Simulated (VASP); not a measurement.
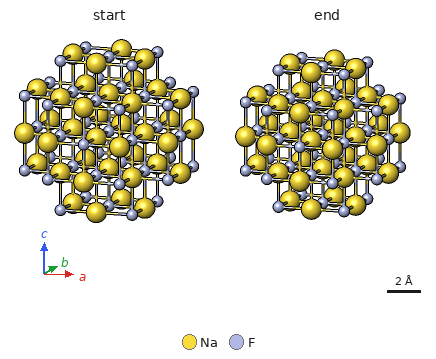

The structure of a crystal of NaF (set up in Fm-3m) before (left) and after (right) a relaxation, at one scale.

The picture is a ball-and-stick view of the conventional cell (4 times the calculation's cell), seen slightly off an axis. Lengths and directions refer to the drawn axes.

The run lets cell and atoms move.

Level of theory: VASP, Kohn-Sham DFT of a periodic cell, PBEsol, VASP PAW PBE potentials, recommended.

The input:
```
SYSTEM = NaF
PREC = Accurate ; ENCUT = 300
EDIFF = 1E-7 ; ISMEAR = 0
SIGMA = 0.02 ; LREAL = .FALSE.
LASPH = .TRUE. ; NELM = 80
ALGO = Fast ; ISIF = 3
LWAVE = .FALSE. ; LCHARG = .FALSE.
GGA = PS ; IBRION = 2
NSW = 90 ; EDIFFG = -0.005
```

Run as
```bash
cat potpaw_PBE.64/Na_pv/POTCAR potpaw_PBE.64/F/POTCAR > POTCAR
mpirun -np 1 vasp_std > vasp.out
```

**Summarise the run.**

After 6 geometry steps the energy has fallen by 506 meV per atom. All forces vanish by symmetry, so only the cell relaxes. The pressure goes from −51.05 to 0.03 GPa. The atoms keep their places relative to the cell (all moves are under 0.005 Å). Cell: a = b = c 4.640 → 4.250 Å (−8.4 %). Volume −23.2 %. Near-neighbour distances that change, for instance: Na–Na 3.281 → 3.005 Å, F–Na 2.320 → 2.125 Å. The space group stays Fm-3m (No. 225). At step 1 the optimiser overshot: the energy rose above the start, and the next steps came back. The volume changes by over a tenth within one run on a fixed set of plane waves, so the end point should be relaxed again from the new cell.

Timing: the PBEsol cell relaxation behind this (2 atoms in its input) took 33 s (wall time) on one MPI rank of AMD EPYC 7R13 (Zen 3). The host was shared with other jobs, which can slow a run.

A second look at the settings:

There is a fault in the input of the VASP run above. ENCUT = 300 eV lies below the default cutoff (ENMAX) of the F potential. An incomplete basis shows most in the stress, where it acts as a false pressure (Pulay stress), and so also in a relaxed cell. The usual choice for stresses is about 1.3 times the largest ENMAX.

So the calculation was run again with this line in the INCAR, and nothing else changed:

```
ENCUT = 520
```

|  | first run | second run |
| --- | --- | --- |
| relaxed volume per atom (Å³) | 9.60 | 12.39 |
| relaxed length of the first cell vector (Å) | 3.005 | 3.272 |
| gap on the k mesh (eV) | 7.82 | 6.18 |

With the change the relaxed volume per atom grows by 2.79 Å³ (29 %) and the gap falls by 1.64 eV. As far as this setting goes, the second run's values are the better ones. The other settings and the input cell are as before, and weren't tested. The table's cell vectors are those of the input file, which needn't be the axes named or drawn above.

Both runs used VASP 6.6.1, the later one in a build with local bug fixes that don't change this comparison. The second took 11 s on one core of an Intel Xeon 6975P-C, on a shared host.
